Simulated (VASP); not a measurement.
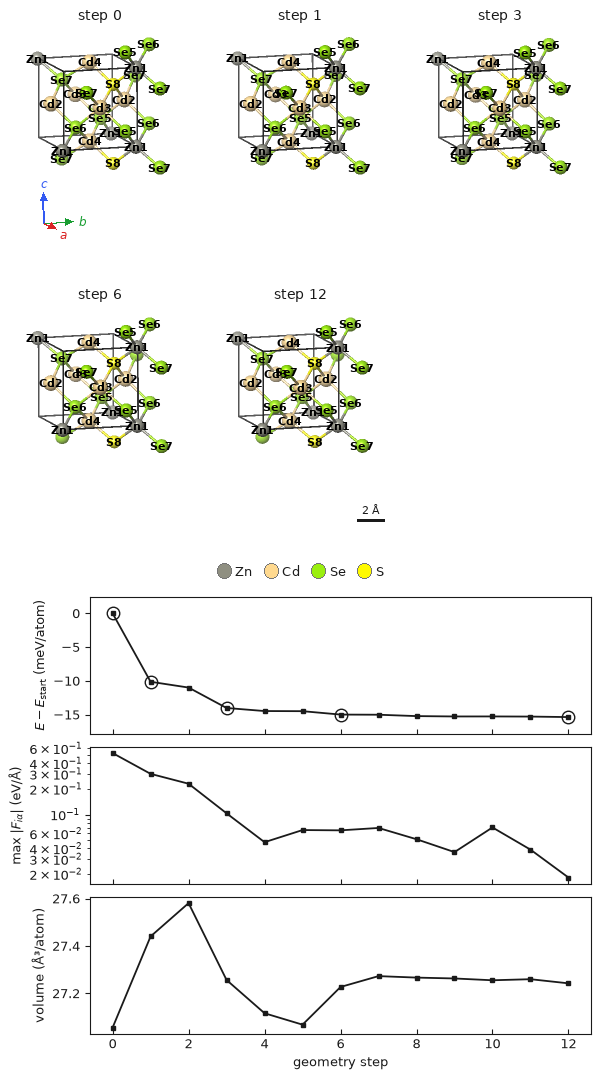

Frames of a relaxation of crystalline ZnCd$_{3}$Se$_{3}$S (a generated structure, set up in P1), marked on the history of the run. The picture is a ball-and-stick view of the cell of the calculation, seen slightly off an axis.

The run lets cell and atoms move.

The calculation used VASP 6.6.1, Kohn-Sham DFT of a periodic cell, PBE, VASP PAW PBE potentials, recommended.

Input file:
```
SYSTEM = ZnCd3Se3S
PREC = Normal
ENCUT = 520
EDIFF = 1E-5
ISMEAR = 0
SIGMA = 0.05
LREAL = Auto
LASPH = .TRUE.
NELM = 80
ALGO = Fast
ISIF = 3
LWAVE = .FALSE.
LCHARG = .FALSE.
GGA = PE
IBRION = 2
NSW = 110
EDIFFG = -0.03
ISYM = 0
```

Run as
```bash
cat potpaw_PBE.64/Zn/POTCAR potpaw_PBE.64/Cd/POTCAR potpaw_PBE.64/Se/POTCAR potpaw_PBE.64/S/POTCAR > POTCAR
mpirun -np 1 vasp_std > vasp.out
```

### Describe the path.

The atom that moves furthest relative to the cell is Cd4 (0.086 Å along [0 −3 −2]). Largest moves by element: Cd 0.086 Å, Se 0.079 Å, S 0.065 Å, Zn 0.029 Å. The volume changes by +0.7 %, with a 6.068 → 6.023 Å (−0.7 %), b 5.862 → 6.012 Å (+2.6 %), c 6.085 → 6.019 Å (−1.1 %), α 90.0° → 90.2°, β 90.0° → 90.1°. Near-neighbour distances that change, for instance: Cd4–Se7 2.812 → 2.679 Å, Cd3–S8 2.492 → 2.602 Å, Cd4–Se5 2.558 → 2.660 Å, Cd3–Se7 2.586 → 2.663 Å. Bond angles that change, for instance: Se5–Cd4–S8 115.4° → 109.8°, Zn1–S8–Cd4 107.2° → 111.7°, Se7–Cd4–S8 111.2° → 115.3°. The space group stays P1 (No. 1). Over 12 geometry steps the energy falls by 15.4 meV per atom. The largest force component goes from 0.53 to 0.018 eV/Å. The pressure goes from 0.58 to 0.00 GPa. From step 0 to 1: Se7 moves most (0.04 Å), volume +1.4 %, energy −10.1 meV per atom. From step 1 to 3: Se7 moves most (0.03 Å), volume −0.7 %, energy −3.9 meV per atom. From step 3 to 6: Cd4 moves most (0.02 Å), volume −0.1 %, energy −1.0 meV per atom. From step 6 to 12: energy −0.4 meV per atom.

| step | E − E(0), meV/atom | largest force component, eV/Å | pressure, GPa | volume, Å³/atom |
| --- | --- | --- | --- | --- |
| 0 | 0.00 | 0.5291 | 0.58 | 27.056 |
| 1 | -10.13 | 0.3015 | -0.37 | 27.440 |
| 2 | -10.99 | 0.2307 | -0.56 | 27.581 |
| 3 | -14.01 | 0.1036 | -0.01 | 27.257 |
| 4 | -14.46 | 0.0474 | 0.19 | 27.116 |
| 5 | -14.48 | 0.0659 | 0.31 | 27.068 |
| 6 | -14.98 | 0.0653 | 0.04 | 27.227 |
| 7 | -15.01 | 0.0697 | -0.07 | 27.273 |
| 8 | -15.21 | 0.0514 | -0.06 | 27.267 |
| 9 | -15.26 | 0.0363 | -0.05 | 27.263 |
| 10 | -15.26 | 0.0707 | -0.04 | 27.255 |
| 11 | -15.28 | 0.0388 | -0.02 | 27.260 |
| 12 | -15.35 | 0.0182 | 0.00 | 27.242 |

Time and hardware: the PBE cell relaxation behind this (8 atoms in its input) took 5.3 min of wall time on one MPI rank of AMD EPYC 9R45 (Zen 5). The host was shared, so the time is rough.

Checking the settings:

There is a warning in the output of the VASP run above:

```
You have a (more or less) 'small supercell' and for smaller cells
it is recommended to use the reciprocal-space projection scheme!
The real-space optimization is not efficient for small cells and it
is also less accurate ...
Therefore, set LREAL=.FALSE. in the INCAR file.
```

LREAL = Auto evaluates the projectors on a real-space grid. That approximation is meant to save time in large cells, and LREAL = .FALSE. avoids its error.

So the calculation was run again with this line in the INCAR, all else as before:

```
LREAL = .FALSE.
```

The warning no longer appears.

|  | first run | second run |
| --- | --- | --- |
| relaxed volume per atom (Å³) | 27.24 | 27.25 |
| relaxed length of the first cell vector (Å) | 6.023 | 6.019 |
| relaxed length of the second cell vector (Å) | 6.012 | 6.019 |
| relaxed length of the third cell vector (Å) | 6.019 | 6.018 |

Here the values hardly move, which could only be known by checking.

Both runs used VASP 6.6.1, the later one in a build with local bug fixes. The second took 8.8 min on one core of an Intel Xeon Platinum 8259CL, on a shared host.
